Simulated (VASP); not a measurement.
MoN2: geometry relaxation (part 5 of 6)

The same run, continued: MoN2 (R3m, 3 atoms in the cell); Kohn-Sham DFT of a periodic cell, LDA, VASP PAW LDA potentials, recommended, no spin polarisation (VASP 6.6.1); cutoff 350 eV, 6×6×6 k-mesh, Gaussian smearing of 0.02 eV. 

Geometry of the input (Å; fractional positions):
```
1.4270  0.8239  5.3127
-1.4270  0.8239  5.3127
0.0000  -1.6478  5.3127
Mo 1.0000  0.0000  0.0000
N  0.2580  0.2580  0.2580
N  0.4020  0.4020  0.4020
```

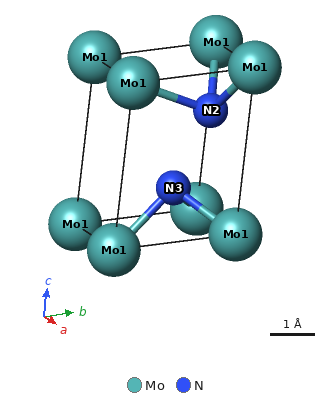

The geometry at step 29, counting from 0 (ball-and-stick view of the reduced cell, seen slightly off an axis; atoms are numbered from 1 in the order of the input).

## Parts of OUTCAR, continued
```
  FORCE on cell =-STRESS in cart. coord.  units (eV):
  Direction    XX          YY          ZZ          XY          YZ          ZX
  --------------------------------------------------------------------------------------
  -------------------------------------------------------------------------------------
  Total        1.4831016      1.4831016      0.0208102      0.0000000      0.0000000      0.0000000
  in kB       65.5381402     65.5381401      0.9196015      0.0000000      0.0000000      0.0000000
  external PRESSURE =      43.9986273 kB  Pullay stress =       0.0000000 kB

 VOLUME and BASIS-vectors are now :
 -----------------------------------------------------------------------------
  energy-cutoff  :      350.00
  volume of cell :       36.26
      direct lattice vectors                 reciprocal lattice vectors
     1.440506703  0.831676929  5.043896812     0.347100086  0.200398328  0.066086470
    -1.440506703  0.831676929  5.043896812    -0.347100086  0.200398328  0.066086470
     0.000000000 -1.663353868  5.043896812     0.000000000 -0.400796656  0.066086469

 POSITION                                       TOTAL-FORCE (eV/Angst)
 -----------------------------------------------------------------------------------
      0.00000     -0.00000     15.09689         0.000000      0.000000     -0.089628
      0.00000     -0.00000      3.93321         0.000000      0.000000     -1.279583
      0.00000     -0.00000      6.08851         0.000000     -0.000000      1.369211
 -----------------------------------------------------------------------------------
    total drift:                                0.000000      0.000000     -0.000059

  FREE ENERGIE OF THE ION-ELECTRON SYSTEM (eV)
  ---------------------------------------------------
  free  energy   TOTEN  =       -29.0686042782 eV

  energy  without entropy=      -29.0673001209  energy(sigma->0) =      -29.06795220

[... ionic steps 4 to 59 ...]

--------------------------------------- Ionic step       60  -------------------------------------------

 number of electron      24.0000000 magnetization

------------------------ aborting loop because EDIFF is reached ----------------------------------------

  FORCE on cell =-STRESS in cart. coord.  units (eV):
  Direction    XX          YY          ZZ          XY          YZ          ZX
  --------------------------------------------------------------------------------------
  -------------------------------------------------------------------------------------
  Total        0.0006766      0.0006766     -0.0055008      0.0000000      0.0000000      0.0000000
  in kB        0.0361020      0.0361020     -0.2934982      0.0000000      0.0000000      0.0000000
  external PRESSURE =      -0.0737647 kB  Pullay stress =       0.0000000 kB

 VOLUME and BASIS-vectors are now :
 -----------------------------------------------------------------------------
  energy-cutoff  :      350.00
  volume of cell :       30.03
      direct lattice vectors                 reciprocal lattice vectors
     1.470732424  0.849127758  4.007470572     0.339966667  0.196279847  0.083177987
    -1.470732424  0.849127758  4.007470572    -0.339966667  0.196279847  0.083177987
     0.000000000 -1.698255523  4.007470572     0.000000000 -0.392559694  0.083177986

 POSITION                                       TOTAL-FORCE (eV/Angst)
 -----------------------------------------------------------------------------------
      0.00000     -0.00000      0.04310         0.000000     -0.000000      0.001104
      0.00000     -0.00000      2.86583         0.000000     -0.000000      0.001314
      0.00000     -0.00000      5.02587        -0.000000      0.000000     -0.002417
 -----------------------------------------------------------------------------------
    total drift:                                0.000000      0.000000      0.000183

  FREE ENERGIE OF THE ION-ELECTRON SYSTEM (eV)
  ---------------------------------------------------
  free  energy   TOTEN  =       -29.4309482171 eV

  energy  without entropy=      -29.4303122012  energy(sigma->0) =      -29.43063021

--------------------------------------- Ionic step       61  -------------------------------------------

 number of electron      24.0000000 magnetization

------------------------ aborting loop because EDIFF is reached ----------------------------------------

  FORCE on cell =-STRESS in cart. coord.  units (eV):
  Direction    XX          YY          ZZ          XY          YZ          ZX
  --------------------------------------------------------------------------------------
  -------------------------------------------------------------------------------------
  Total       -0.0016974     -0.0016974     -0.0018251      0.0000000      0.0000000      0.0000000
  in kB       -0.0905606     -0.0905606     -0.0973768      0.0000000      0.0000000      0.0000000
  external PRESSURE =      -0.0928327 kB  Pullay stress =       0.0000000 kB

 VOLUME and BASIS-vectors are now :
 -----------------------------------------------------------------------------
  energy-cutoff  :      350.00
  volume of cell :       30.03
      direct lattice vectors                 reciprocal lattice vectors
     1.470773630  0.849151548  4.007397592     0.339957142  0.196274348  0.083179501
    -1.470773630  0.849151548  4.007397592    -0.339957142  0.196274348  0.083179501
     0.000000000 -1.698303103  4.007397591     0.000000000 -0.392548695  0.083179501

 POSITION                                       TOTAL-FORCE (eV/Angst)
 -----------------------------------------------------------------------------------
      0.00000     -0.00000      0.04308         0.000000     -0.000000      0.002132
      0.00000     -0.00000      2.86582        -0.000000      0.000000     -0.000006
      0.00000     -0.00000      5.02574        -0.000000      0.000000     -0.002126
 -----------------------------------------------------------------------------------
    total drift:                               -0.000000      0.000000      0.000118

  FREE ENERGIE OF THE ION-ELECTRON SYSTEM (eV)
  ---------------------------------------------------
  free  energy   TOTEN  =       -29.4309482883 eV

  energy  without entropy=      -29.4303123107  energy(sigma->0) =      -29.43063030

--------------------------------------- Ionic step       62  -------------------------------------------

 number of electron      24.0000000 magnetization

 Free energy of the ion-electron system (eV)
  ---------------------------------------------------
  ext. energy  EPLUGINS =         0.00000000
  ---------------------------------------------------
  free energy    TOTEN  =       -29.43094842 eV

  energy without entropy =      -29.43031225  energy(sigma->0) =      -29.43063033

 E-fermi :   9.0095     XC(G=0): -12.9758

 val. band max:        8.9583587014   @ k =  -0.3333   0.1667   0.1667
 cond. band min:       9.0095242769   @ k =  -0.1667   0.3333   0.1667
 fundamental gap:      0.0511655754
 Fermi energy:         9.0094726724

 k-point     1 :       0.0000    0.0000    0.0000
  band No.  band energies     occupation
      1     -52.5777      2.00000
      2     -26.9126      2.00000
      3     -26.5796      2.00000
      4     -26.5796      2.00000
      5      -8.1159      2.00000
      6      -3.0337      2.00000
      7       0.8080      2.00000
      8       3.3054      2.00000
      9       3.3054      2.00000
     10       5.6842      2.00000
     11       5.6842      2.00000
     12      10.7488      0.00000
     13      11.1062      0.00000
     14      12.1377      0.00000
     15      12.1377      0.00000
     16      13.7327      0.00000

 k-point     2 :       0.1667   -0.0000    0.0000
  band No.  band energies     occupation
      1     -52.5486      2.00000
      2     -26.8740      2.00000
      3     -26.8238      2.00000
      4     -26.6313      2.00000
      5      -7.6167      2.00000
      6      -3.4572      2.00000
      7       1.1351      2.00000
      8       3.1475      2.00000
      9       3.8364      2.00000
     10       5.2480      2.00000
     11       5.7034      2.00000
     12       9.9593      0.00000
     13      10.4477      0.00000
     14      12.5768      0.00000
     15      12.8031      0.00000
     16      13.6200      0.00000

 k-point     3 :       0.3333   -0.0000    0.0000
  band No.  band energies     occupation
      1     -52.4899      2.00000
      2     -27.3056      2.00000
      3     -26.7786      2.00000
      4     -26.7336      2.00000
      5      -6.6399      2.00000
      6      -4.2106      2.00000
      7       1.4422      2.00000
      8       3.7436      2.00000
      9       3.9113      2.00000
     10       5.3480      2.00000
     11       5.9299      2.00000
     12       8.6344      2.00000
     13       9.5798      0.00000
     14      12.4625      0.00000
     15      12.6514      0.00000
     16      13.9461      0.00000

 k-point     4 :       0.5000    0.0000    0.0000
  band No.  band energies     occupation
      1     -52.4604      2.00000
      2     -27.5320      2.00000
      3     -26.7837      2.00000
      4     -26.7337      2.00000
      5      -6.1665      2.00000
      6      -4.5659      2.00000
      7       2.0143      2.00000
      8       3.4276      2.00000
      9       3.6270      2.00000
     10       5.0736      2.00000
     11       6.9875      2.00000
     12       9.1379      0.00000
     13       9.3843      0.00000
     14      11.2908      0.00000
     15      11.8190      0.00000
     16      14.5492      0.00000

 k-point     5 :       0.1667    0.1667    0.0000
  band No.  band energies     occupation
      1     -52.5485      2.00000
      2     -26.8757      2.00000
      3     -26.8239      2.00000
      4     -26.6320      2.00000
      5      -7.5605      2.00000
      6      -3.6191      2.00000
      7       1.3134      2.00000
      8       3.2467      2.00000
      9       3.7786      2.00000
     10       5.4289      2.00000
     11       5.5479      2.00000
     12       9.8627      0.00000
     13      10.4595      0.00000
     14      12.5794      0.00000
     15      12.5801      0.00000
     16      13.5037      0.00000

 [... the levels of 18 k-points are left out ...]

 k-point    24 :      -0.3333    0.5000    0.1667
  band No.  band energies     occupation
      1     -52.4603      2.00000
      2     -27.4187      2.00000
      3     -26.9089      2.00000
      4     -26.7405      2.00000
      5      -5.8630      2.00000
      6      -4.9461      2.00000
      7       2.5416      2.00000
      8       3.2873      2.00000
      9       4.9393      2.00000
     10       5.4493      2.00000
     11       5.9427      2.00000
     12       7.4615      2.00000
     13       9.1114      0.00000
     14      10.7493      0.00000
     15      12.9740      0.00000
     16      13.6702      0.00000

 [... further k-points ...]

------------------------ aborting loop because EDIFF is reached ----------------------------------------

  FORCE on cell =-STRESS in cart. coord.  units (eV):
  Direction    XX          YY          ZZ          XY          YZ          ZX
  --------------------------------------------------------------------------------------
  -------------------------------------------------------------------------------------
  Total        0.0004695      0.0004695      0.0010051      0.0000000     -0.0000000      0.0000000
  in kB        0.0250491      0.0250491      0.0536276      0.0000000     -0.0000000      0.0000000
  external PRESSURE =       0.0345753 kB  Pullay stress =       0.0000000 kB

 VOLUME and BASIS-vectors are now :
 -----------------------------------------------------------------------------
  energy-cutoff  :      350.00
  volume of cell :       30.03
      direct lattice vectors                 reciprocal lattice vectors
     1.470770385  0.849149674  4.007303430     0.339957892  0.196274781  0.083181456
    -1.470770385  0.849149674  4.007303430    -0.339957892  0.196274781  0.083181456
     0.000000000 -1.698299357  4.007303429     0.000000000 -0.392549561  0.083181456

 POSITION                                       TOTAL-FORCE (eV/Angst)
 -----------------------------------------------------------------------------------
      0.00000     -0.00000      0.04313         0.000000     -0.000000      0.000537
      0.00000     -0.00000      2.86578        -0.000000      0.000000     -0.001101
      0.00000     -0.00000      5.02556         0.000000     -0.000000      0.000564
 -----------------------------------------------------------------------------------
    total drift:                               -0.000000      0.000000     -0.000197

  FREE ENERGIE OF THE ION-ELECTRON SYSTEM (eV)
  ---------------------------------------------------
  free  energy   TOTEN  =       -29.4309484172 eV

  energy  without entropy=      -29.4303122469  energy(sigma->0) =      -29.43063033

 reached required accuracy - stopping structural energy minimisation
```

## CONTCAR
```
MoN2
   1.00000000000000
     1.4707703853026006    0.8491496744065834    4.0073034295978252
    -1.4707703853026006    0.8491496744065834    4.0073034295978252
     0.0000000000000000   -1.6982993565952651    4.0073034292028558
  Mo              N
     1     2
Direct
     0.0035873742640486    0.0035873742640486    0.0035873742645138
     0.2383796126050377    0.2383796126050377    0.2383796126053166
     0.4180330131309170    0.4180330131309170    0.4180330131301734

  0.00000000E+00  0.00000000E+00  0.00000000E+00
  0.00000000E+00  0.00000000E+00  0.00000000E+00
  0.00000000E+00  0.00000000E+00  0.00000000E+00
```

## Trajectory as extended XYZ (Å, eV, eV/Å), 22 of the 62 frames kept, from step=0 to step=61
```
3
Lattice="1.4270 0.8239 5.3127 -1.4270 0.8239 5.3127 0.0000 -1.6478 5.3127" Properties=species:S:1:pos:R:3:forces:R:3 step=0 energy=-28.92349
Mo    0.0000    0.0000    0.0000    0.0000   0.0000  -1.0259
N     0.0000    0.0000    4.1120    0.0000   0.0000   0.8618
N     0.0000    0.0000    6.4071    0.0000   0.0000   0.1642
3
Lattice="1.4833 0.8564 4.8465 -1.4833 0.8564 4.8465 -0.0000 -1.7127 4.8465" Properties=species:S:1:pos:R:3:forces:R:3 step=3 energy=-29.10056
Mo    0.0000    0.0000   14.4742    0.0000   0.0000   0.1220
N     0.0000    0.0000    3.7474    0.0000   0.0000  -0.1485
N     0.0000    0.0000    5.9141    0.0000   0.0000   0.0265
3
Lattice="1.4395 0.8311 4.0435 -1.4395 0.8311 4.0435 -0.0000 -1.6622 4.0435" Properties=species:S:1:pos:R:3:forces:R:3 step=6 energy=-29.25372
Mo    0.0000    0.0000   12.0393    0.0000   0.0000   1.1887
N     0.0000    0.0000    2.9614    0.0000   0.0000  -1.0640
N     0.0000    0.0000    5.1361    0.0000   0.0000  -0.1246
3
Lattice="1.4533 0.8391 4.1686 -1.4533 0.8391 4.1686 -0.0000 -1.6782 4.1686" Properties=species:S:1:pos:R:3:forces:R:3 step=9 energy=-29.36049
Mo    0.0000    0.0000   12.4282    0.0000   0.0000   0.7719
N     0.0000    0.0000    3.0575    0.0000   0.0000  -0.2084
N     0.0000    0.0000    5.2740    0.0000   0.0000  -0.5636
3
Lattice="1.4563 0.8408 4.3169 -1.4563 0.8408 4.3169 -0.0000 -1.6816 4.3169" Properties=species:S:1:pos:R:3:forces:R:3 step=12 energy=-29.40199
Mo    0.0000    0.0000   12.9079    0.0000   0.0000   0.3963
N     0.0000    0.0000    3.1859    0.0000   0.0000   0.0012
N     0.0000    0.0000    5.4044    0.0000   0.0000  -0.3975
3
Lattice="1.4514 0.8380 4.3182 -1.4514 0.8380 4.3182 -0.0000 -1.6759 4.3182" Properties=species:S:1:pos:R:3:forces:R:3 step=15 energy=-29.41100
Mo    0.0000    0.0000   12.9257    0.0000   0.0000   0.0957
N     0.0000    0.0000    3.1867    0.0000   0.0000  -0.1185
N     0.0000    0.0000    5.3920    0.0000   0.0000   0.0228
3
Lattice="1.4518 0.8382 4.2842 -1.4518 0.8382 4.2842 -0.0000 -1.6764 4.2842" Properties=species:S:1:pos:R:3:forces:R:3 step=17 energy=-29.41312
Mo    0.0000    0.0000   12.8230    0.0000   0.0000   0.1693
N     0.0000    0.0000    3.1574    0.0000   0.0000  -0.2248
N     0.0000    0.0000    5.3550    0.0000   0.0000   0.0555
3
Lattice="1.4591 0.8424 4.1893 -1.4591 0.8424 4.1893 -0.0000 -1.6849 4.1893" Properties=species:S:1:pos:R:3:forces:R:3 step=20 energy=-29.41749
Mo    0.0000    0.0000   12.5476    0.0000   0.0000   0.2754
N     0.0000    0.0000    3.0586    0.0000   0.0000  -0.0376
N     0.0000    0.0000    5.2565    0.0000   0.0000  -0.2378
3
Lattice="1.4593 0.8425 4.1345 -1.4593 0.8425 4.1345 -0.0000 -1.6850 4.1345" Properties=species:S:1:pos:R:3:forces:R:3 step=23 energy=-29.41992
Mo    0.0000    0.0000   12.3919    0.0000   0.0000   0.2280
N     0.0000    0.0000    3.0033    0.0000   0.0000  -0.0054
N     0.0000    0.0000    5.1945    0.0000   0.0000  -0.2226
3
Lattice="1.4568 0.8411 4.1508 -1.4568 0.8411 4.1508 -0.0000 -1.6821 4.1508" Properties=species:S:1:pos:R:3:forces:R:3 step=26 energy=-29.42191
Mo    0.0000    0.0000   12.4461    0.0000   0.0000   0.0783
N     0.0000    0.0000    3.0188    0.0000   0.0000  -0.0619
N     0.0000    0.0000    5.2059    0.0000   0.0000  -0.0164
3
Lattice="1.4587 0.8422 4.1581 -1.4587 0.8422 4.1581 -0.0000 -1.6844 4.1581" Properties=species:S:1:pos:R:3:forces:R:3 step=29 energy=-29.42258
Mo    0.0000    0.0000   12.4719    0.0000   0.0000   0.0248
N     0.0000    0.0000    3.0242    0.0000   0.0000  -0.0022
N     0.0000    0.0000    5.2112    0.0000   0.0000  -0.0226
3
Lattice="1.4608 0.8434 4.1501 -1.4608 0.8434 4.1501 -0.0000 -1.6868 4.1501" Properties=species:S:1:pos:R:3:forces:R:3 step=32 energy=-29.42278
Mo    0.0000    0.0000    0.0017    0.0000   0.0000   0.0289
N     0.0000    0.0000    3.0168    0.0000   0.0000  -0.0270
N     0.0000    0.0000    5.1986    0.0000   0.0000  -0.0019
3
Lattice="1.4616 0.8438 4.1415 -1.4616 0.8438 4.1415 -0.0000 -1.6877 4.1415" Properties=species:S:1:pos:R:3:forces:R:3 step=35 energy=-29.42319
Mo    0.0000    0.0000    0.0058    0.0000   0.0000   0.0638
N     0.0000    0.0000    3.0071    0.0000   0.0000  -0.0609
N     0.0000    0.0000    5.1872    0.0000   0.0000  -0.0029
3
Lattice="1.4678 0.8474 4.0691 -1.4678 0.8474 4.0691 0.0000 -1.6948 4.0691" Properties=species:S:1:pos:R:3:forces:R:3 step=38 energy=-29.42836
Mo    0.0000    0.0000    0.0397    0.0000   0.0000  -0.1052
N     0.0000    0.0000    2.9262    0.0000   0.0000  -0.0322
N     0.0000    0.0000    5.0909    0.0000   0.0000   0.1374
3
Lattice="1.4694 0.8484 4.0498 -1.4694 0.8484 4.0498 0.0000 -1.6968 4.0498" Properties=species:S:1:pos:R:3:forces:R:3 step=41 energy=-29.42894
Mo    0.0000    0.0000    0.0450    0.0000   0.0000  -0.1602
N     0.0000    0.0000    2.9058    0.0000   0.0000   0.0155
N     0.0000    0.0000    5.0676    0.0000   0.0000   0.1447
3
Lattice="1.4730 0.8505 4.0063 -1.4730 0.8505 4.0063 0.0000 -1.7009 4.0063" Properties=species:S:1:pos:R:3:forces:R:3 step=44 energy=-29.43051
Mo    0.0000    0.0000    0.0461    0.0000   0.0000  -0.0640
N     0.0000    0.0000    2.8651    0.0000   0.0000   0.0238
N     0.0000    0.0000    5.0212    0.0000   0.0000   0.0402
3
Lattice="1.4716 0.8496 4.0010 -1.4716 0.8496 4.0010 0.0000 -1.6993 4.0010" Properties=species:S:1:pos:R:3:forces:R:3 step=46 energy=-29.43081
Mo    0.0000    0.0000    0.0450    0.0000   0.0000  -0.0384
N     0.0000    0.0000    2.8610    0.0000   0.0000  -0.0238
N     0.0000    0.0000    5.0159    0.0000   0.0000   0.0622
3
Lattice="1.4713 0.8494 4.0020 -1.4713 0.8494 4.0020 0.0000 -1.6989 4.0020" Properties=species:S:1:pos:R:3:forces:R:3 step=49 energy=-29.43093
Mo    0.0000    0.0000    0.0435    0.0000   0.0000   0.0047
N     0.0000    0.0000    2.8609    0.0000   0.0000  -0.0012
N     0.0000    0.0000    5.0195    0.0000   0.0000  -0.0035
3
Lattice="1.4709 0.8492 4.0040 -1.4709 0.8492 4.0040 0.0000 -1.6984 4.0040" Properties=species:S:1:pos:R:3:forces:R:3 step=52 energy=-29.43094
Mo    0.0000    0.0000    0.0435    0.0000   0.0000  -0.0034
N     0.0000    0.0000    2.8622    0.0000   0.0000   0.0087
N     0.0000    0.0000    5.0221    0.0000   0.0000  -0.0054
3
Lattice="1.4707 0.8491 4.0069 -1.4707 0.8491 4.0069 0.0000 -1.6982 4.0069" Properties=species:S:1:pos:R:3:forces:R:3 step=55 energy=-29.43095
Mo    0.0000    0.0000    0.0432    0.0000   0.0000  -0.0018
N     0.0000    0.0000    2.8651    0.0000   0.0000   0.0061
N     0.0000    0.0000    5.0254    0.0000   0.0000  -0.0042
```

(Continued in part 6 of 6.)

Run time: the LDA cell relaxation behind this (3 atoms in its input) took 14 min on one MPI rank of Intel Xeon Platinum 8488C (Sapphire Rapids). Command: `mpirun -np 1 vasp_std > vasp.out`. The host was shared, so the time is rough.

Checking the settings:

There is a fault in the input of the VASP run above. ENCUT = 350 eV lies below the default cutoff (ENMAX) of the N potential. An incomplete basis shows most in the stress, where it acts as a false pressure (Pulay stress), and so also in a relaxed cell. The usual choice for stresses is about 1.3 times the largest ENMAX.

The run was repeated with this line in the INCAR, all else as before:

```
ENCUT = 520
```

|  | first run | second run |
| --- | --- | --- |
| relaxed volume per atom (Å³) | 10.01 | 10.13 |
| relaxed length of the first cell vector (Å) | 4.352 | 4.154 |

With the change the relaxed volume per atom grows by 0.12 Å³ (1.2 %). As far as this setting goes, the second run's values are the better ones. But the second run ends far from its input cell, whose plane waves it kept, so it should be relaxed again from there. The other settings and the input cell are as before, and weren't tested. The cell's angles change too, so the two relaxations may have reached different minima. The table's cell vectors are those of the input file, which needn't be the axes named or drawn above.

Both runs used VASP 6.6.1, the later one in a build with local bug fixes that don't change this comparison. The second took 15 min on one core of an Intel Xeon 6975P-C, on a shared host.
